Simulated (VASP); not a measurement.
# Geometry relaxation, with input and output: Ga₃Sb (part 2 of 5)

Continued. System: Ga₃Sb (8 atoms in the cell). Method: Kohn-Sham DFT of a periodic cell, PBE, VASP PAW PBE potentials, recommended, no spin polarisation (VASP 6.6.1); cutoff 520 eV, 4×4×4 k-mesh, Gaussian smearing of 0.15 eV. The structure was built on a prototype by a generator; it need not be a known phase.

Geometry of the input (Å; fractional positions):
```
6.2253  -0.1125  0.0043
-3.2101  5.4610  0.0134
0.0036  0.0152  5.2699
Ga 0.1649  0.3498  0.7679
Ga 0.6421  0.8379  0.7965
Ga 0.1756  0.8777  0.7684
Ga 0.8382  0.6719  0.2497
Ga 0.3088  0.1509  0.2624
Ga 0.8449  0.1582  0.2433
Sb 0.6805  0.3675  0.7537
Sb 0.3056  0.6783  0.2871
```

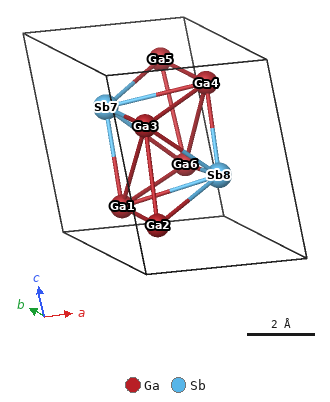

*The starting structure (ball-and-stick view of the cell of the calculation, set on other vectors, seen slightly off an axis; atoms are numbered from 1 in the order of the input).*

OSZICAR, continued
```
RMM:   3    -0.254243091010E+02    0.60511E-04   -0.13295E-03  4869   0.251E-01    0.153E-02
RMM:   4    -0.254243393704E+02   -0.30269E-04   -0.47134E-04  4698   0.135E-01    0.853E-03
RMM:   5    -0.254243470808E+02   -0.77104E-05   -0.94936E-05  3375   0.628E-02
  20 F= -.25424347E+02 E0= -.25412349E+02  d E =-.243080E-02
       N       E                     dE             d eps       ncg     rms          rms(c)
DAV:   1    -0.254257139386E+02   -0.13746E-02   -0.42084E-01  4072   0.320E+00    0.288E-01
RMM:   2    -0.254252249300E+02    0.48901E-03   -0.12267E-02  4660   0.941E-01    0.158E-01
RMM:   3    -0.254250199753E+02    0.20495E-03   -0.55630E-03  4933   0.518E-01    0.322E-02
RMM:   4    -0.254251471373E+02   -0.12716E-03   -0.19920E-03  5251   0.278E-01    0.169E-02
RMM:   5    -0.254251857827E+02   -0.38645E-04   -0.45270E-04  5049   0.126E-01    0.116E-02
RMM:   6    -0.254251869939E+02   -0.12112E-05   -0.67557E-05  3378   0.645E-02
  21 F= -.25425187E+02 E0= -.25413190E+02  d E =-.327072E-02
       N       E                     dE             d eps       ncg     rms          rms(c)
DAV:   1    -0.254494851341E+02   -0.24299E-01   -0.60881E-01  4448   0.649E+00    0.957E-01
RMM:   2    -0.254306009180E+02    0.18884E-01   -0.66490E-02  4478   0.225E+00    0.447E-01
RMM:   3    -0.254260751640E+02    0.45258E-02   -0.19440E-02  3943   0.115E+00    0.854E-02
RMM:   4    -0.254259164483E+02    0.15872E-03   -0.50685E-03  5302   0.425E-01    0.246E-02
RMM:   5    -0.254259311120E+02   -0.14664E-04   -0.65583E-04  5231   0.151E-01    0.182E-02
RMM:   6    -0.254259271402E+02    0.39718E-05   -0.10367E-04  3618   0.698E-02    0.782E-03
RMM:   7    -0.254259277886E+02   -0.64837E-06   -0.20384E-05  2329   0.377E-02
  22 F= -.25425928E+02 E0= -.25413651E+02  d E =-.740795E-03
       N       E                     dE             d eps       ncg     rms          rms(c)
DAV:   1    -0.254271195517E+02   -0.11924E-02   -0.30353E-02  4472   0.144E+00    0.217E-01
RMM:   2    -0.254261515171E+02    0.96803E-03   -0.33978E-03  4477   0.506E-01    0.101E-01
RMM:   3    -0.254259200464E+02    0.23147E-03   -0.92837E-04  3927   0.248E-01    0.199E-02
RMM:   4    -0.254259136989E+02    0.63476E-05   -0.24991E-04  4972   0.935E-02    0.539E-03
RMM:   5    -0.254259141779E+02   -0.47904E-06   -0.28862E-05  2288   0.376E-02
  23 F= -.25425914E+02 E0= -.25413702E+02  d E =-.727184E-03
       N       E                     dE             d eps       ncg     rms          rms(c)
DAV:   1    -0.254263672289E+02   -0.45353E-03   -0.10854E-02  4592   0.870E-01    0.130E-01
RMM:   2    -0.254260191165E+02    0.34811E-03   -0.12632E-03  4457   0.310E-01    0.605E-02
RMM:   3    -0.254259380804E+02    0.81036E-04   -0.37467E-04  3822   0.159E-01    0.116E-02
RMM:   4    -0.254259327273E+02    0.53531E-05   -0.80670E-05  3644   0.579E-02
  24 F= -.25425933E+02 E0= -.25413683E+02  d E =-.745733E-03
       N       E                     dE             d eps       ncg     rms          rms(c)
DAV:   1    -0.254261316356E+02   -0.19356E-03   -0.50638E-03  4528   0.589E-01    0.892E-02
RMM:   2    -0.254259639364E+02    0.16770E-03   -0.57991E-04  4450   0.209E-01    0.411E-02
RMM:   3    -0.254259247717E+02    0.39165E-04   -0.14870E-04  3642   0.998E-02    0.831E-03
RMM:   4    -0.254259224108E+02    0.23609E-05   -0.25234E-05  2287   0.369E-02
  25 F= -.25425922E+02 E0= -.25413698E+02  d E =-.735417E-03
       N       E                     dE             d eps       ncg     rms          rms(c)
DAV:   1    -0.254259815791E+02   -0.56807E-04   -0.12341E-03  4584   0.293E-01    0.449E-02
RMM:   2    -0.254259405859E+02    0.40993E-04   -0.17089E-04  3993   0.112E-01    0.204E-02
RMM:   3    -0.254259313356E+02    0.92504E-05   -0.45477E-05  3077   0.556E-02
  26 F= -.25425931E+02 E0= -.25413695E+02  d E =-.744342E-03
       N       E                     dE             d eps       ncg     rms          rms(c)
DAV:   1    -0.254259424491E+02   -0.18632E-05   -0.33401E-04  4544   0.148E-01    0.234E-02
RMM:   2    -0.254259298257E+02    0.12623E-04   -0.42000E-05  3000   0.570E-02    0.105E-02
RMM:   3    -0.254259274171E+02    0.24086E-05   -0.11896E-05  1911   0.282E-02
  27 F= -.25425927E+02 E0= -.25413697E+02  d E =-.740423E-03
       N       E                     dE             d eps       ncg     rms          rms(c)
DAV:   1    -0.254276855145E+02   -0.17557E-02   -0.22085E-01  4340   0.230E+00    0.244E-01
RMM:   2    -0.254270684546E+02    0.61706E-03   -0.60865E-03  4673   0.683E-01    0.137E-01
RMM:   3    -0.254267978619E+02    0.27059E-03   -0.31059E-03  5008   0.375E-01    0.233E-02
RMM:   4    -0.254268620190E+02   -0.64157E-04   -0.10041E-03  4939   0.202E-01    0.110E-02
RMM:   5    -0.254268830808E+02   -0.21062E-04   -0.24643E-04  4357   0.947E-02    0.813E-03
RMM:   6    -0.254268854755E+02   -0.23948E-05   -0.47878E-05  2823   0.498E-02
  28 F= -.25426885E+02 E0= -.25414641E+02  d E =-.958058E-03
       N       E                     dE             d eps       ncg     rms          rms(c)
DAV:   1    -0.254274559707E+02   -0.57289E-03   -0.57555E-02  4456   0.117E+00    0.123E-01
RMM:   2    -0.254273039815E+02    0.15199E-03   -0.15840E-03  4642   0.345E-01    0.689E-02
RMM:   3    -0.254272395446E+02    0.64437E-04   -0.83071E-04  5035   0.191E-01    0.117E-02
RMM:   4    -0.254272551793E+02   -0.15635E-04   -0.25198E-04  4176   0.102E-01    0.571E-03
RMM:   5    -0.254272601852E+02   -0.50059E-05   -0.60304E-05  3109   0.514E-02
  29 F= -.25427260E+02 E0= -.25415005E+02  d E =-.133277E-02
       N       E                     dE             d eps       ncg     rms          rms(c)
DAV:   1    -0.254285927369E+02   -0.13376E-02   -0.22842E-01  4344   0.234E+00    0.248E-01
RMM:   2    -0.254279723103E+02    0.62043E-03   -0.64764E-03  4659   0.705E-01    0.138E-01
RMM:   3    -0.254277184795E+02    0.25383E-03   -0.33849E-03  5092   0.387E-01    0.244E-02
RMM:   4    -0.254277815271E+02   -0.63048E-04   -0.10236E-03  4903   0.207E-01    0.114E-02
RMM:   5    -0.254278047030E+02   -0.23176E-04   -0.27312E-04  4346   0.993E-02    0.838E-03
RMM:   6    -0.254278074330E+02   -0.27300E-05   -0.51589E-05  2886   0.512E-02
  30 F= -.25427807E+02 E0= -.25415528E+02  d E =-.188002E-02
       N       E                     dE             d eps       ncg     rms          rms(c)
DAV:   1    -0.254312755658E+02   -0.34709E-02   -0.90936E-01  4344   0.465E+00    0.494E-01
RMM:   2    -0.254287988989E+02    0.24767E-02   -0.25218E-02  4720   0.137E+00    0.277E-01
RMM:   3    -0.254276886368E+02    0.11103E-02   -0.12760E-02  5131   0.747E-01    0.456E-02
RMM:   4    -0.254279263791E+02   -0.23774E-03   -0.37523E-03  5048   0.395E-01    0.218E-02
RMM:   5    -0.254280153948E+02   -0.89016E-04   -0.10153E-03  5354   0.186E-01    0.162E-02
RMM:   6    -0.254280239154E+02   -0.85206E-05   -0.17928E-04  4304   0.890E-02    0.693E-03
RMM:   7    -0.254280269953E+02   -0.30799E-05   -0.44048E-05  2835   0.470E-02
  31 F= -.25428027E+02 E0= -.25415680E+02  d E =-.209958E-02
       N       E                     dE             d eps       ncg     rms          rms(c)
DAV:   1    -0.254295001929E+02   -0.14763E-02   -0.39706E-01  4328   0.311E+00    0.330E-01
RMM:   2    -0.254283629705E+02    0.11372E-02   -0.11083E-02  4664   0.934E-01    0.183E-01
RMM:   3    -0.254278637399E+02    0.49923E-03   -0.54671E-03  4952   0.514E-01    0.327E-02
RMM:   4    -0.254279785788E+02   -0.11484E-03   -0.19109E-03  5162   0.277E-01    0.148E-02
RMM:   5    -0.254280162593E+02   -0.37681E-04   -0.44204E-04  4579   0.128E-01    0.109E-02
RMM:   6    -0.254280205699E+02   -0.43106E-05   -0.10056E-04  3500   0.700E-02    0.454E-03
RMM:   7    -0.254280224927E+02   -0.19228E-05   -0.23086E-05  2284   0.363E-02
  32 F= -.25428022E+02 E0= -.25415723E+02  d E =-.209508E-02
       N       E                     dE             d eps       ncg     rms          rms(c)
DAV:   1    -0.254284704788E+02   -0.44991E-03   -0.98395E-02  4324   0.154E+00    0.164E-01
RMM:   2    -0.254281834748E+02    0.28700E-03   -0.27291E-03  4641   0.457E-01    0.918E-02
RMM:   3    -0.254280595354E+02    0.12394E-03   -0.13873E-03  4982   0.252E-01    0.160E-02
RMM:   4    -0.254280877685E+02   -0.28233E-04   -0.45758E-04  4502   0.137E-01    0.736E-03
RMM:   5    -0.254280967303E+02   -0.89618E-05   -0.10864E-04  3525   0.666E-02    0.503E-03
RMM:   6    -0.254280979351E+02   -0.12048E-05   -0.18997E-05  2230   0.354E-02
  33 F= -.25428098E+02 E0= -.25415776E+02  d E =-.217052E-02
       N       E                     dE             d eps       ncg     rms          rms(c)
DAV:   1    -0.254296430089E+02   -0.15463E-02   -0.14128E-01  4264   0.215E+00    0.217E-01
RMM:   2    -0.254288287393E+02    0.81427E-03   -0.49968E-03  4624   0.605E-01    0.105E-01
RMM:   3    -0.254286520021E+02    0.17674E-03   -0.19097E-03  3911   0.352E-01    0.154E-02
RMM:   4    -0.254287069177E+02   -0.54916E-04   -0.89140E-04  5257   0.172E-01    0.975E-03
RMM:   5    -0.254287127478E+02   -0.58301E-05   -0.93156E-05  3541   0.595E-02
  34 F= -.25428713E+02 E0= -.25416445E+02  d E =-.614813E-03
       N       E                     dE             d eps       ncg     rms          rms(c)
DAV:   1    -0.254287358105E+02   -0.28893E-04   -0.27273E-04  5368   0.102E-01    0.991E-03
RMM:   2    -0.254287342616E+02    0.15489E-05   -0.12098E-05  2126   0.258E-02
  35 F= -.25428734E+02 E0= -.25416470E+02  d E =-.636326E-03
       N       E                     dE             d eps       ncg     rms          rms(c)
DAV:   1    -0.254302722339E+02   -0.15364E-02   -0.33773E-02  4440   0.104E+00    0.205E-01
RMM:   2    -0.254296336212E+02    0.63861E-03   -0.25184E-03  4602   0.449E-01    0.115E-01
RMM:   3    -0.254293065565E+02    0.32706E-03   -0.71608E-04  4734   0.186E-01    0.199E-02
RMM:   4    -0.254293131126E+02   -0.65561E-05   -0.22080E-04  4737   0.910E-02    0.479E-03
RMM:   5    -0.254293155334E+02   -0.24208E-05   -0.32768E-05  2453   0.414E-02
  36 F= -.25429316E+02 E0= -.25417111E+02  d E =-.581272E-03
       N       E                     dE             d eps       ncg     rms          rms(c)
DAV:   1    -0.254297336919E+02   -0.42058E-03   -0.72922E-03  4472   0.488E-01    0.941E-02
RMM:   2    -0.254296002139E+02    0.13348E-03   -0.55660E-04  4570   0.211E-01    0.524E-02
RMM:   3    -0.254295333120E+02    0.66902E-04   -0.16933E-04  4419   0.899E-02    0.922E-03
RMM:   4    -0.254295336822E+02   -0.37020E-06   -0.44360E-05  2767   0.455E-02
  37 F= -.25429534E+02 E0= -.25417357E+02  d E =-.799421E-03
       N       E                     dE             d eps       ncg     rms          rms(c)
DAV:   1    -0.254306594345E+02   -0.11261E-02   -0.28277E-02  4432   0.945E-01    0.187E-01
RMM:   2    -0.254301400022E+02    0.51943E-03   -0.21287E-03  4597   0.412E-01    0.104E-01
RMM:   3    -0.254298735920E+02    0.26641E-03   -0.60266E-04  4751   0.170E-01    0.183E-02
RMM:   4    -0.254298796221E+02   -0.60301E-05   -0.18948E-04  4562   0.841E-02    0.440E-03
RMM:   5    -0.254298816387E+02   -0.20167E-05   -0.27561E-05  2331   0.387E-02
  38 F= -.25429882E+02 E0= -.25417756E+02  d E =-.114738E-02
```

Parts of OUTCAR
```
SYSTEM = Ga3Sb
   PREC = Normal
   ENCUT = 520
   EDIFF = 1E-5
   ISMEAR = 0
   LREAL = Auto
   LASPH = .TRUE.
   NELM = 80
   ISIF = 3
   GGA = PE
   IBRION = 2
   NSW = 110
   EDIFFG = -0.03
   ISYM = 0

 ion  position               nearest neighbor table
   1  0.165  0.350  0.768-   7 3.08   8 3.09   7 3.15   8 3.28
   2  0.642  0.838  0.796-   7 3.12   8 3.14   8 3.23   7 3.24
   3  0.176  0.878  0.768-   7 3.05   7 3.09   8 3.13   8 3.28
   4  0.838  0.672  0.250-   8 2.90   5 2.92   7 3.10   7 3.12   8 3.34
   5  0.309  0.151  0.262-   6 2.91   4 2.92   8 2.99   7 3.27   7 3.33
   6  0.845  0.158  0.243-   5 2.91   8 3.05   8 3.15   7 3.30
   7  0.680  0.367  0.754-   3 3.05   1 3.08   3 3.09   4 3.10   4 3.12   2 3.12   1 3.15   2 3.24
                             5 3.27   6 3.30   5 3.33
   8  0.306  0.678  0.287-   4 2.90   5 2.99   6 3.05   1 3.09   3 3.13   2 3.14   6 3.15   2 3.23
                             1 3.28   3 3.28   4 3.34

IMPORTANT INFORMATION: All symmetrisations will be switched off!
NOSYMM: (Re-)initialisation of all symmetry stuff for point group C_1.

----------------------------------------------------------------------------------------

                                     Primitive cell

  volume of cell :     177.2525

  direct lattice vectors                    reciprocal lattice vectors
     6.225323520 -0.112534410  0.004265740     0.162359738  0.095439618 -0.000387300
    -3.210119920  5.461038460  0.013422360     0.003346101  0.185083589 -0.000537248
     0.003617370  0.015231580  5.269852600    -0.000139946 -0.000548664  0.189760310

  length of vectors
     6.226342034  6.334665826  5.269875854     0.188333627  0.185114613  0.189761155

  position of ions in fractional coordinates (direct lattice)
     0.164918580  0.349791230  0.767933630
     0.642054330  0.837949760  0.796492920
     0.175580190  0.877657860  0.768402290
     0.838154680  0.671915500  0.249746630
     0.308835310  0.150917510  0.262371390
     0.844926100  0.158248510  0.243347670
     0.680479180  0.367475030  0.753728790
     0.305561490  0.678343330  0.287129130

  ion indices of the primitive-cell ions
   primitive index   ion index
                 1           1
                 2           2
                 3           3
                 4           4
                 5           5
                 6           6
                 7           7
                 8           8

----------------------------------------------------------------------------------------

 KPOINTS: Automatic mesh

Automatic generation of k-mesh.
 Grid dimensions read from file:
 generate k-points for:    4    4    4

 Generating k-lattice:

  Cartesian coordinates                     Fractional coordinates (reciprocal lattice)
     0.040589934  0.023859905 -0.000096825     0.250000000  0.000000000  0.000000000
     0.000836525  0.046270897 -0.000134312     0.000000000  0.250000000  0.000000000
    -0.000034987 -0.000137166  0.047440078     0.000000000  0.000000000  0.250000000

  Length of vectors
     0.047083407  0.046278653  0.047440289

  Shift w.r.t. Gamma in fractional coordinates (k-lattice)
     0.000000000  0.000000000  0.000000000

 Subroutine IBZKPT returns following result:
 ===========================================

 Found     36 irreducible k-points:

 Following reciprocal coordinates:
            Coordinates               Weight
  0.000000  0.000000  0.000000      1.000000
  0.250000  0.000000  0.000000      2.000000
  0.500000  0.000000  0.000000      1.000000
  0.000000  0.250000  0.000000      2.000000
  0.250000  0.250000  0.000000      2.000000
  0.500000  0.250000  0.000000      2.000000
 -0.250000  0.250000 -0.000000      2.000000
  0.000000  0.500000  0.000000      1.000000
  0.250000  0.500000  0.000000      2.000000
  0.500000  0.500000  0.000000      1.000000
  0.000000  0.000000  0.250000      2.000000
  0.250000 -0.000000  0.250000      2.000000
  0.500000 -0.000000  0.250000      2.000000
 -0.250000 -0.000000  0.250000      2.000000
  0.000000  0.250000  0.250000      2.000000
  0.250000  0.250000  0.250000      2.000000
  0.500000  0.250000  0.250000      2.000000
 -0.250000  0.250000  0.250000      2.000000
 -0.000000  0.500000  0.250000      2.000000
  0.250000  0.500000  0.250000      2.000000
  0.500000  0.500000  0.250000      2.000000
 -0.250000  0.500000  0.250000      2.000000
  0.000000 -0.250000  0.250000      2.000000
  0.250000 -0.250000  0.250000      2.000000
 [... further k-points ...]
   k-points           NKPTS =     36   k-points in BZ     NKDIM =     36   number of bands    NBANDS=     52
   number of dos      NEDOS =    301   number of ions     NIONS =      8
   total plane-waves  NPLWV =  38880
   dimension x,y,z NGX =    36 NGY =   36 NGZ =   30
   dimension x,y,z NGXF=    72 NGYF=   72 NGZF=   60
   ions per type =               6   2
   NGX,Y,Z   is equivalent  to a cutoff of   9.61,  9.45,  9.46 a.u.
   NGXF,Y,Z  is equivalent  to a cutoff of  19.22, 18.90, 18.93 a.u.
 SYSTEM =  Ga3Sb
   PREC   = normal    normal or accurate (medium, high low for compatibility)
   ISTART =      0    job   : 0-new  1-cont  2-samecut
   ICHARG =      2    charge: 1-file 2-atom 10-const
   ISPIN  =      1    spin polarized calculation?
   LNONCOLLINEAR =      F non collinear calculations
   LSORBIT =      F    spin-orbit coupling
   LASPH  =      T    aspherical Exc in radial PAW
   ENCUT  =  520.0 eV  38.22 Ry    6.18 a.u.  11.58 11.78  9.80*2*pi/ulx,y,z
   NELM   =     80;   NELMIN=  2; NELMDL= -5     # of ELM steps
   EDIFF  = 0.1E-04   stopping-criterion for ELM
   LREAL  =      T    real-space projection
   EDIFFG = -.3E-01   stopping-criterion for IOM
   NSW    =    110    number of steps for IOM
   IBRION =      2    ionic relax: 0-MD 1-quasi-New 2-CG
   NFREE  =      1    steps in history (QN), initial steepest desc. (CG)
   ISIF   =      3    stress and relaxation
   ISYM   =      0    0-nonsym 1-usesym 2-fastsym
   POTIM  = 0.5000    time-step for ionic-motion
   TEBEG  =    0.0;   TEEND  =   0.0 temperature during run
   PSTRESS=    0.0 pullay stress
   NELECT =      88.0000    total number of electrons
   NUPDOWN=      -1.0000    fix difference up-down
   EMIN   =  10.00;   EMAX   =-10.00  energy-range for DOS
   EFERMI =   0.00;   METHOD = LEGACY
   ISMEAR =     0;   SIGMA  =   0.15  broadening in eV -4-tet -1-fermi 0-gaus
   EFERMI_NEDOS =   21; number of points for ismear=-14 and -15
   IALGO  =     68    algorithm
   IMIX   =      4    mixing-type and parameters
     AMIX     =   0.40;   BMIX     =  1.00
     AMIX_MAG =   1.60;   BMIX_MAG =  1.00
  volume/ion in A,a.u.               =      22.16       149.52
  Fermi-wavevector in a.u.,A,eV,Ry     =   1.296298  2.449649 22.863085  1.680389
  Thomas-Fermi vector in A             =   2.427763
   LORBIT       =      0    0 simple, 1 ext, 2 COOP (PROOUT), +10 PAW based schemes
   GGA     = PE    functional components
   LHFCALC =     F    Hartree Fock is set to
   AEXX    =    0.0000 exact exchange contribution
   IVDW    =     0    specifies the selected vdW correction
   LEPSILON=     F    determine dielectric tensor
   LRPA    =     F    only Hartree local field effects (RPA)
 conjugate gradient relaxation of ions
 non-spin polarized calculation
 RMM-DIIS sequential band-by-band and
 Gauss-broadening in eV      SIGMA  =   0.15
  energy-cutoff  :      520.00
  volume of cell :      177.25
 maximum number of plane-waves:      4794
   NGX = 23   NGY = 23   NGZ = 19

--------------------------------------- Ionic step        1  -------------------------------------------

 number of electron      87.9999948 magnetization

 Free energy of the ion-electron system (eV)
  ---------------------------------------------------
  ext. energy  EPLUGINS =         0.00000000
  ---------------------------------------------------
  free energy    TOTEN  =       -25.24776596 eV

  energy without entropy =      -25.21735285  energy(sigma->0) =      -25.23255940

------------------------ aborting loop because EDIFF is reached ----------------------------------------
```

(Continued in part 3 of 5.)

Cost: the PBE cell relaxation behind this (8 atoms in its input) needed 11 min of wall time on 4 MPI ranks of Intel Xeon Platinum 8488C (Sapphire Rapids). The command was `mpirun -np 4 vasp_std > vasp.out`. The host was shared with other jobs.

Refining the calculation:

There is a warning in the output of the VASP run above:

```
You have a (more or less) 'small supercell' and for smaller cells
it is recommended to use the reciprocal-space projection scheme!
The real-space optimization is not efficient for small cells and it
is also less accurate ...
Therefore, set LREAL=.FALSE. in the INCAR file.
```

LREAL = Auto evaluates the projectors on a real-space grid. That approximation is meant to save time in large cells, and LREAL = .FALSE. avoids its error.

The run was repeated with this line in the INCAR, and nothing else changed:

```
LREAL = .FALSE.
```

The warning no longer appears.

|  | first run | second run |
| --- | --- | --- |
| energy per atom, σ → 0 (eV) | -3.1772 | -3.1772 |

Here the values hardly move, which could only be known by checking.

Both runs used VASP 6.6.1, the later one in a build with local bug fixes. The second took 57 min on one core of an Intel Xeon Platinum 8259CL, on a shared host.
